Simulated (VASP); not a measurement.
**Geometry relaxation, with input and output: HfGe (part 4 of 4)**

HfGe (P1, 8 atoms in the cell); Kohn-Sham DFT of a periodic cell, PBE, VASP PAW PBE potentials, recommended, no spin polarisation (VASP 6.6.1); cutoff 520 eV, 4×6×4 k-mesh, Gaussian smearing of 0.15 eV. The structure was built on a prototype by a generator; it need not be a known phase.

Geometry of the input (Å; fractional positions):
```
7.2162  0.0253  -0.0549
0.0143  4.0129  0.0017
-0.0421  0.0023  5.2971
Hf 0.3239  0.2287  0.6417
Hf 0.6825  0.7347  0.3681
Hf 0.1828  0.7498  0.1445
Hf 0.8207  0.2464  0.8629
Ge 0.9512  0.2383  0.3445
Ge 0.0583  0.7416  0.6763
Ge 0.4590  0.2418  0.1556
Ge 0.5436  0.7437  0.8338
```

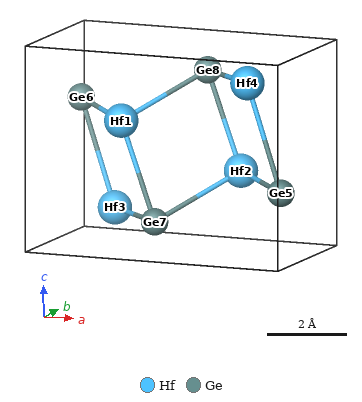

Figure 1. The geometry at step 9, counting from 0 (ball-and-stick view of the cell of the calculation, seen slightly off an axis; atoms are numbered from 1 in the order of the input).

Parts of OUTCAR, continued:
```
 [... the levels of 18 k-points are left out ...]

 k-point    24 :       0.2500    0.3333    0.2500
  band No.  band energies     occupation
      1     -24.2527      2.00000
      2     -24.2344      2.00000
      3     -24.2203      2.00000
      4     -24.2085      2.00000
      5     -24.1847      2.00000
      6     -24.1592      2.00000
      7     -24.1390      2.00000
      8     -24.1103      2.00000
      9     -24.0683      2.00000
     10     -24.0566      2.00000
     11     -24.0426      2.00000
     12     -24.0164      2.00000
     13     -17.7468      2.00000
     14     -17.7454      2.00000
     15     -17.7187      2.00000
     16     -17.7168      2.00000
     17     -17.6977      2.00000
     18     -17.6967      2.00000
     19     -17.6869      2.00000
     20     -17.6851      2.00000
     21     -17.6797      2.00000
     22     -17.6788      2.00000
     23     -17.6734      2.00000
     24     -17.6710      2.00000
     25     -17.6406      2.00000
     26     -17.6391      2.00000
     27     -17.6374      2.00000
     28     -17.6334      2.00000
     29     -17.6062      2.00000
     30     -17.6031      2.00000
     31     -17.6013      2.00000
     32     -17.5996      2.00000
     33      -3.8814      2.00000
     34      -3.2470      2.00000
     35      -1.6202      2.00000
     36      -1.4983      2.00000
     37       1.1749      2.00000
     38       1.9265      2.00000
     39       2.3222      2.00000
     40       3.2702      2.00000
     41       3.4688      2.00000
     42       3.7736      2.00000
     43       4.2849      2.00000
     44       4.6948      2.00000
     45       4.9558      2.00000
     46       5.2382      2.00000
     47       5.4965      2.00000
     48       6.1144      2.00000
     49       7.4991      0.00000
     50       8.2226      0.00000
     51       8.4680      0.00000
     52       8.7601      0.00000
     53       9.1072      0.00000
     54       9.1880      0.00000
     55       9.4015      0.00000
     56       9.7854      0.00000
     57      10.0856      0.00000

 [... further k-points ...]

------------------------ aborting loop because EDIFF is reached ----------------------------------------

  FORCE on cell =-STRESS in cart. coord.  units (eV):
  Direction    XX          YY          ZZ          XY          YZ          ZX
  --------------------------------------------------------------------------------------
  -------------------------------------------------------------------------------------
  Total        0.0244005      0.0490792      0.1376020     -0.0169142      0.0009766     -0.0135287
  in kB        0.2647925      0.5326042      1.4932485     -0.1835519      0.0105981     -0.1468123
  external PRESSURE =       0.7635484 kB  Pullay stress =       0.0000000 kB

 VOLUME and BASIS-vectors are now :
 -----------------------------------------------------------------------------
  energy-cutoff  :      520.00
  volume of cell :      147.64
      direct lattice vectors                 reciprocal lattice vectors
     6.993132457 -0.000065153  0.001036114     0.142997436 -0.000005657 -0.000008615
     0.000155977  3.943080127 -0.000318609     0.000002360  0.253608848  0.000021968
     0.000322536 -0.000463794  5.354216494    -0.000027672  0.000015092  0.186768693

 POSITION                                       TOTAL-FORCE (eV/Angst)
 -----------------------------------------------------------------------------------
      2.26807      0.94974      3.42070         0.008600     -0.004631      0.001189
      4.76393      2.91957      1.96887        -0.010253     -0.005000      0.003541
      1.26767      2.91944      0.74452        -0.004940      0.001638      0.006739
      5.76378      0.94853      4.64860         0.007746      0.005867     -0.004991
      6.68049      0.94858      1.85127        -0.002261     -0.002629     -0.007640
      0.35223      2.92044      3.54360        -0.000075      0.001083     -0.000021
      3.18376      0.94828      0.86520        -0.006185     -0.001584     -0.003636
      3.84843      2.91976      4.52368         0.007368      0.005255      0.004819
 -----------------------------------------------------------------------------------
    total drift:                               -0.019079     -0.002824     -0.005059

  FREE ENERGIE OF THE ION-ELECTRON SYSTEM (eV)
  ---------------------------------------------------
  free  energy   TOTEN  =       -62.9120429145 eV

  energy  without entropy=      -62.8983939452  energy(sigma->0) =      -62.90521843

 reached required accuracy - stopping structural energy minimisation
```

CONTCAR:
```
HfGe
   1.00000000000000
     6.9931324573061246   -0.0000651530006812    0.0010361143745759
     0.0001559765371982    3.9430801267856905   -0.0003186088194164
     0.0003225362316702   -0.0004637941912102    5.3542164943677246
  Hf              Ge
     4     4
Direct
     0.3242930657448396    0.2409440457965838    0.6388321072369635
     0.6811965270585443    0.7404820375271043    0.3676351302035665
     0.1812502004791242    0.7404156382402654    0.1390620432141989
     0.8241605652042110    0.2406719831353162    0.8680668901478245
     0.9552710060425866    0.2406242585452359    0.3455888240551897
     0.0503211526961148    0.7407280570004943    0.6618685028597031
     0.4552572484383613    0.2405184613306919    0.1615183201519857
     0.5502595143362247    0.7405844684243083    0.8448191521305745

  0.00000000E+00  0.00000000E+00  0.00000000E+00
  0.00000000E+00  0.00000000E+00  0.00000000E+00
  0.00000000E+00  0.00000000E+00  0.00000000E+00
  0.00000000E+00  0.00000000E+00  0.00000000E+00
  0.00000000E+00  0.00000000E+00  0.00000000E+00
  0.00000000E+00  0.00000000E+00  0.00000000E+00
  0.00000000E+00  0.00000000E+00  0.00000000E+00
  0.00000000E+00  0.00000000E+00  0.00000000E+00
```

Trajectory as extended XYZ (Å, eV, eV/Å), 19 frames, from step=0 to step=18:
```
8
Lattice="7.2162 0.0253 -0.0549 0.0143 4.0129 0.0017 -0.0421 0.0023 5.2971" Properties=species:S:1:pos:R:3:forces:R:3 step=0 energy=-62.65818
Hf    2.3134    0.9275    3.3819   -0.2798   0.4584  -0.4863
Hf    4.9201    2.9664    1.9134    0.1349   0.1244  -0.3028
Hf    1.3238    3.0136    0.7569    0.2262  -0.2624   0.5543
Hf    5.8892    1.0115    4.5262   -0.1188  -0.0779  -0.0181
Ge    6.8530    0.9811    1.7732    0.2532   0.1080   0.0494
Ge    0.4031    2.9790    3.5806   -0.5272  -0.1375  -0.6038
Ge    3.3089    0.9822    0.7993   -0.2333   0.0315   0.3179
Ge    3.8986    2.9998    4.3880    0.5447  -0.2445   0.4895
8
Lattice="6.9424 -0.0046 0.0107 -0.0024 3.8899 0.0006 0.0077 0.0008 5.3091" Properties=species:S:1:pos:R:3:forces:R:3 step=1 energy=-62.80358
Hf    2.2396    0.9102    3.3869    0.2032   0.2549  -0.0284
Hf    4.7454    2.8609    1.9472   -0.1470   0.1708  -0.0143
Hf    1.2791    2.9034    0.7967   -0.1654  -0.2403  -0.3398
Hf    5.6979    0.9517    4.5892    0.2601  -0.1928   0.2424
Ge    6.6175    0.9278    1.8420    0.1760   0.0650  -0.0432
Ge    0.3837    2.8788    3.5623   -0.3805  -0.0266  -0.0903
Ge    3.1762    0.9400    0.8463    0.0006  -0.0214   0.0146
Ge    3.8044    2.8793    4.4568    0.0529  -0.0096   0.2591
8
Lattice="7.0306 0.0050 -0.0104 0.0030 3.9295 0.0010 -0.0084 0.0013 5.3053" Properties=species:S:1:pos:R:3:forces:R:3 step=2 energy=-62.85181
Hf    2.2634    0.9157    3.3853    0.0317   0.3318  -0.1913
Hf    4.8016    2.8949    1.9363   -0.0449   0.1565  -0.1185
Hf    1.2935    2.9390    0.7839   -0.0512  -0.2579  -0.0519
Hf    5.7595    0.9710    4.5689    0.1345  -0.1443   0.1615
Ge    6.6933    0.9449    1.8198    0.2096   0.0837  -0.0147
Ge    0.3900    2.9111    3.5682   -0.4288  -0.0748  -0.2466
Ge    3.2190    0.9536    0.8311   -0.0887  -0.0042   0.1157
Ge    3.8346    2.9182    4.4347    0.2378  -0.0908   0.3458
8
Lattice="7.0125 -0.0056 0.0111 -0.0030 3.9452 0.0004 0.0080 0.0004 5.3741" Properties=species:S:1:pos:R:3:forces:R:3 step=3 energy=-62.88902
Hf    2.2660    0.9337    3.4238    0.1091   0.0923   0.0816
Hf    4.7898    2.9068    1.9682   -0.0974   0.1036   0.0453
Hf    1.2874    2.9351    0.7992   -0.0821  -0.1008  -0.2695
Hf    5.7626    0.9584    4.6530    0.1765  -0.1399   0.1232
Ge    6.6915    0.9428    1.8636    0.0515   0.0166  -0.0595
Ge    0.3725    2.9173    3.5996   -0.1504   0.0366  -0.0250
Ge    3.2063    0.9524    0.8592   -0.0375  -0.0408   0.0398
Ge    3.8486    2.9174    4.5229    0.0303   0.0323   0.0642
8
Lattice="7.0137 -0.0049 0.0097 -0.0026 3.9442 0.0004 0.0069 0.0005 5.3696" Properties=species:S:1:pos:R:3:forces:R:3 step=4 energy=-62.88917
Hf    2.2659    0.9325    3.4213    0.1060   0.1086   0.0624
Hf    4.7905    2.9060    1.9661   -0.1001   0.1091   0.0340
Hf    1.2878    2.9353    0.7982   -0.0811  -0.1160  -0.2548
Hf    5.7624    0.9592    4.6475    0.1781  -0.1395   0.1297
Ge    6.6916    0.9429    1.8607    0.0636   0.0222  -0.0578
Ge    0.3737    2.9169    3.5975   -0.1706   0.0296  -0.0414
Ge    3.2071    0.9525    0.8573   -0.0418  -0.0383   0.0444
Ge    3.8477    2.9175    4.5171    0.0460   0.0244   0.0835
8
Lattice="6.9994 -0.0026 0.0048 -0.0013 3.9516 -0.0000 0.0032 -0.0001 5.3548" Properties=species:S:1:pos:R:3:forces:R:3 step=5 energy=-62.90225
Hf    2.2638    0.9436    3.4104    0.0267   0.0308   0.0818
Hf    4.7757    2.9195    1.9569   -0.0323   0.0486   0.0709
Hf    1.2819    2.9330    0.7838   -0.0407  -0.0360  -0.1697
Hf    5.7568    0.9546    4.6380    0.0754  -0.0676   0.0657
Ge    6.6823    0.9487    1.8482    0.0244  -0.0051   0.0169
Ge    0.3587    2.9224    3.5818   -0.0394   0.0391  -0.1011
Ge    3.1972    0.9536    0.8563   -0.0331  -0.0344   0.0002
Ge    3.8429    2.9236    4.5097    0.0189   0.0247   0.0353
8
Lattice="6.9857 -0.0004 0.0001 -0.0000 3.9587 -0.0005 -0.0004 -0.0007 5.3408" Properties=species:S:1:pos:R:3:forces:R:3 step=6 energy=-62.90468
Hf    2.2618    0.9541    3.3999   -0.0361  -0.0379   0.1255
Hf    4.7615    2.9324    1.9482    0.0219   0.0056   0.0955
Hf    1.2762    2.9308    0.7701    0.0013   0.0353  -0.1033
Hf    5.7514    0.9502    4.6289   -0.0391  -0.0074  -0.0101
Ge    6.6735    0.9543    1.8363   -0.0050  -0.0320   0.0961
Ge    0.3445    2.9277    3.5669    0.0829   0.0423  -0.1580
Ge    3.1877    0.9546    0.8553   -0.0235  -0.0300  -0.0399
Ge    3.8384    2.9294    4.5025   -0.0024   0.0241  -0.0059
8
Lattice="6.9890 -0.0009 0.0012 -0.0003 3.9570 -0.0004 0.0005 -0.0005 5.3442" Properties=species:S:1:pos:R:3:forces:R:3 step=7 energy=-62.90500
Hf    2.2623    0.9515    3.4025   -0.0188  -0.0150   0.1132
Hf    4.7650    2.9293    1.9503    0.0071   0.0157   0.0921
Hf    1.2776    2.9314    0.7734   -0.0070   0.0169  -0.1278
Hf    5.7527    0.9513    4.6311   -0.0131  -0.0249   0.0100
Ge    6.6756    0.9529    1.8392    0.0056  -0.0247   0.0761
Ge    0.3479    2.9265    3.5705    0.0463   0.0418  -0.1475
Ge    3.1900    0.9543    0.8555   -0.0273  -0.0331  -0.0268
Ge    3.8395    2.9280    4.5043    0.0072   0.0233   0.0107
8
Lattice="6.9858 -0.0008 -0.0029 -0.0002 3.9519 -0.0004 -0.0027 -0.0006 5.3508" Properties=species:S:1:pos:R:3:forces:R:3 step=8 energy=-62.90850
Hf    2.2596    0.9521    3.4111   -0.0007  -0.0188   0.0272
Hf    4.7607    2.9283    1.9545   -0.0004  -0.0185   0.0647
Hf    1.2752    2.9262    0.7640   -0.0360   0.0147  -0.0637
Hf    5.7493    0.9467    4.6360   -0.0008   0.0222   0.0081
Ge    6.6733    0.9512    1.8406   -0.0029  -0.0079   0.0426
Ge    0.3445    2.9249    3.5657    0.0507   0.0096  -0.1086
Ge    3.1858    0.9510    0.8543   -0.0183  -0.0002   0.0277
Ge    3.8370    2.9254    4.5103    0.0084  -0.0011   0.0018
8
Lattice="6.9838 -0.0007 -0.0056 -0.0002 3.9487 -0.0004 -0.0047 -0.0006 5.3550" Properties=species:S:1:pos:R:3:forces:R:3 step=9 energy=-62.90939
Hf    2.2578    0.9524    3.4166    0.0118  -0.0158  -0.0183
Hf    4.7580    2.9276    1.9572   -0.0129  -0.0416   0.0402
Hf    1.2737    2.9229    0.7579   -0.0453   0.0074  -0.0258
Hf    5.7470    0.9438    4.6391    0.0003   0.0563   0.0104
Ge    6.6718    0.9500    1.8416   -0.0065   0.0026   0.0201
Ge    0.3423    2.9239    3.5626    0.0517  -0.0106  -0.0851
Ge    3.1831    0.9489    0.8536   -0.0100   0.0190   0.0608
Ge    3.8354    2.9238    4.5141    0.0108  -0.0173  -0.0023
8
Lattice="6.9830 -0.0006 -0.0066 -0.0002 3.9475 -0.0004 -0.0055 -0.0006 5.3566" Properties=species:S:1:pos:R:3:forces:R:3 step=10 energy=-62.90943
Hf    2.2572    0.9525    3.4187    0.0153  -0.0149  -0.0426
Hf    4.7570    2.9274    1.9582   -0.0173  -0.0494   0.0360
Hf    1.2731    2.9217    0.7556   -0.0555   0.0082  -0.0150
Hf    5.7462    0.9427    4.6403    0.0076   0.0661   0.0126
Ge    6.6712    0.9496    1.8419   -0.0078   0.0066   0.0116
Ge    0.3415    2.9236    3.5614    0.0525  -0.0193  -0.0736
Ge    3.1821    0.9481    0.8533   -0.0072   0.0264   0.0742
Ge    3.8348    2.9231    4.5156    0.0124  -0.0238  -0.0031
8
Lattice="6.9951 -0.0001 -0.0032 0.0001 3.9492 -0.0005 -0.0029 -0.0007 5.3586" Properties=species:S:1:pos:R:3:forces:R:3 step=11 energy=-62.91107
Hf    2.2639    0.9531    3.4216    0.0252  -0.0189  -0.0155
Hf    4.7649    2.9274    1.9658    0.0011  -0.0352  -0.0054
Hf    1.2718    2.9228    0.7506   -0.0267   0.0132  -0.0198
Hf    5.7600    0.9456    4.6470    0.0137   0.0443   0.0121
Ge    6.6842    0.9505    1.8482   -0.0307  -0.0021  -0.0111
Ge    0.3465    2.9248    3.5538    0.0278  -0.0081  -0.0222
Ge    3.1865    0.9492    0.8594   -0.0129   0.0093   0.0388
Ge    3.8455    2.9238    4.5204    0.0024  -0.0025   0.0232
8
Lattice="6.9969 -0.0000 -0.0026 0.0002 3.9494 -0.0005 -0.0025 -0.0007 5.3590" Properties=species:S:1:pos:R:3:forces:R:3 step=12 energy=-62.91113
Hf    2.2649    0.9531    3.4220    0.0244  -0.0214  -0.0141
Hf    4.7660    2.9274    1.9670    0.0055  -0.0319  -0.0129
Hf    1.2716    2.9230    0.7498   -0.0236   0.0149  -0.0162
Hf    5.7620    0.9460    4.6479    0.0176   0.0373   0.0100
Ge    6.6861    0.9506    1.8491   -0.0346  -0.0025  -0.0158
Ge    0.3473    2.9250    3.5527    0.0234  -0.0059  -0.0075
Ge    3.1871    0.9494    0.8603   -0.0119   0.0075   0.0306
Ge    3.8471    2.9239    4.5211   -0.0007   0.0020   0.0258
8
Lattice="6.9946 0.0005 0.0019 0.0005 3.9435 -0.0006 0.0010 -0.0008 5.3490" Properties=species:S:1:pos:R:3:forces:R:3 step=13 energy=-62.91165
Hf    2.2687    0.9506    3.4167    0.0053  -0.0134   0.0261
Hf    4.7652    2.9205    1.9689    0.0036  -0.0019  -0.0272
Hf    1.2677    2.9193    0.7441    0.0122   0.0089  -0.0075
Hf    5.7652    0.9486    4.6452    0.0129  -0.0003  -0.0091
Ge    6.6836    0.9496    1.8508   -0.0254  -0.0112  -0.0084
Ge    0.3528    2.9203    3.5394    0.0008   0.0082   0.0074
Ge    3.1849    0.9489    0.8656   -0.0061  -0.0097  -0.0250
Ge    3.8502    2.9193    4.5176   -0.0032   0.0194   0.0437
8
Lattice="6.9954 0.0003 0.0004 0.0004 3.9454 -0.0006 -0.0001 -0.0008 5.3522" Properties=species:S:1:pos:R:3:forces:R:3 step=14 energy=-62.91182
Hf    2.2674    0.9514    3.4184    0.0160  -0.0158   0.0161
Hf    4.7655    2.9227    1.9683    0.0025  -0.0136  -0.0219
Hf    1.2689    2.9205    0.7460   -0.0018   0.0091  -0.0223
Hf    5.7642    0.9478    4.6461    0.0117   0.0141  -0.0014
Ge    6.6844    0.9499    1.8502   -0.0292  -0.0083  -0.0081
Ge    0.3510    2.9218    3.5437    0.0115   0.0039  -0.0076
Ge    3.1856    0.9491    0.8639   -0.0109  -0.0025   0.0023
Ge    3.8492    2.9208    4.5187    0.0002   0.0132   0.0429
8
Lattice="6.9951 0.0004 0.0009 0.0004 3.9448 -0.0006 0.0002 -0.0008 5.3512" Properties=species:S:1:pos:R:3:forces:R:3 step=15 energy=-62.91180
Hf    2.2679    0.9512    3.4178    0.0087  -0.0159   0.0179
Hf    4.7654    2.9219    1.9685    0.0032  -0.0077  -0.0231
Hf    1.2685    2.9201    0.7453    0.0048   0.0103  -0.0153
Hf    5.7645    0.9481    4.6458    0.0127   0.0067  -0.0028
Ge    6.6841    0.9498    1.8504   -0.0267  -0.0090  -0.0088
Ge    0.3516    2.9213    3.5422    0.0062   0.0056   0.0051
Ge    3.1854    0.9490    0.8644   -0.0068  -0.0059  -0.0129
Ge    3.8496    2.9202    4.5183   -0.0021   0.0159   0.0399
8
Lattice="6.9952 0.0004 0.0007 0.0004 3.9451 -0.0006 0.0001 -0.0008 5.3517" Properties=species:S:1:pos:R:3:forces:R:3 step=16 energy=-62.91181
Hf    2.2676    0.9513    3.4181    0.0127  -0.0178   0.0155
Hf    4.7654    2.9223    1.9684    0.0031  -0.0125  -0.0221
Hf    1.2687    2.9203    0.7457    0.0004   0.0104  -0.0213
Hf    5.7644    0.9479    4.6459    0.0124   0.0130  -0.0011
Ge    6.6843    0.9499    1.8503   -0.0280  -0.0087  -0.0080
Ge    0.3513    2.9215    3.5430    0.0094   0.0049  -0.0029
Ge    3.1855    0.9490    0.8641   -0.0094  -0.0039  -0.0030
Ge    3.8494    2.9205    4.5185   -0.0005   0.0147   0.0431
8
Lattice="6.9952 0.0004 0.0008 0.0004 3.9449 -0.0006 0.0002 -0.0008 5.3514" Properties=species:S:1:pos:R:3:forces:R:3 step=17 energy=-62.91181
Hf    2.2678    0.9512    3.4180    0.0101  -0.0162   0.0167
Hf    4.7654    2.9221    1.9684    0.0030  -0.0087  -0.0249
Hf    1.2686    2.9202    0.7455    0.0060   0.0100  -0.0123
Hf    5.7645    0.9480    4.6458    0.0104   0.0078  -0.0046
Ge    6.6842    0.9498    1.8504   -0.0271  -0.0086  -0.0087
Ge    0.3515    2.9214    3.5425    0.0070   0.0053   0.0038
Ge    3.1854    0.9490    0.8643   -0.0075  -0.0051  -0.0099
Ge    3.8495    2.9204    4.5184   -0.0018   0.0155   0.0401
8
Lattice="6.9931 -0.0001 0.0010 0.0002 3.9431 -0.0003 0.0003 -0.0005 5.3542" Properties=species:S:1:pos:R:3:forces:R:3 step=18 energy=-62.91204
Hf    2.2681    0.9497    3.4207    0.0086  -0.0046   0.0012
Hf    4.7639    2.9196    1.9689   -0.0103  -0.0050   0.0035
Hf    1.2677    2.9194    0.7445   -0.0049   0.0016   0.0067
Hf    5.7638    0.9485    4.6486    0.0077   0.0059  -0.0050
Ge    6.6805    0.9486    1.8513   -0.0023  -0.0026  -0.0076
Ge    0.3522    2.9204    3.5436   -0.0001   0.0011   0.0000
Ge    3.1838    0.9483    0.8652   -0.0062  -0.0016  -0.0036
Ge    3.8484    2.9198    4.5237    0.0074   0.0053   0.0048
```

Key numbers:

- outcome: converged
- space group (tolerance 0.01 Å): P1 (1) → Pnma (62)
- electrons treated: 96
- free energy: −62.9120 eV
- Fermi energy: 6.924 eV
- gap on the k-point mesh: none (metallic)
- pressure: 0.08 GPa
- final volume: 147.64 Å³
- largest force (length of the vector) at the end: 0.012 eV/Å
- final cell: a = 6.993 Å, b = 3.943 Å, c = 5.354 Å, α = 90.01°, β = 89.99°, γ = 90.00°
- wall time: 4.9 min (CPU time 19 min)
- peak memory: 0.38 GiB

Remarks:

Spin–orbit coupling is left out, which matters for Hf.

Hardware used: 4 MPI ranks of Intel Xeon 6975P-C (Granite Rapids). The host was shared with other jobs.

A closer look at the VASP input:

The output of the VASP run above holds a warning:

```
You have a (more or less) 'small supercell' and for smaller cells
it is recommended to use the reciprocal-space projection scheme!
The real-space optimization is not efficient for small cells and it
is also less accurate ...
Therefore, set LREAL=.FALSE. in the INCAR file.
```

LREAL = Auto evaluates the projectors on a real-space grid. That approximation is meant to save time in large cells, and LREAL = .FALSE. avoids its error.

The run was repeated with this line in the INCAR, all else as before:

```
LREAL = .FALSE.
```

The warning no longer appears.

|  | first run | second run |
| --- | --- | --- |
| energy per atom, σ → 0 (eV) | -7.8632 | -7.8627 |
| relaxed volume per atom (Å³) | 18.45 | 18.45 |
| relaxed length of the first cell vector (Å) | 6.993 | 6.992 |
| relaxed length of the second cell vector (Å) | 3.943 | 3.944 |
| relaxed length of the third cell vector (Å) | 5.354 | 5.353 |

Here the values hardly move, which could only be known by checking.

Both runs used VASP 6.6.1, the later one in a build with local bug fixes. The second took 32 min on one core of an Intel Xeon Platinum 8259CL, on a shared host.

Command line:

```sh
cat potpaw_PBE.64/Hf_pv/POTCAR potpaw_PBE.64/Ge_d/POTCAR > POTCAR
mpirun -np 4 vasp_std > vasp.out
```
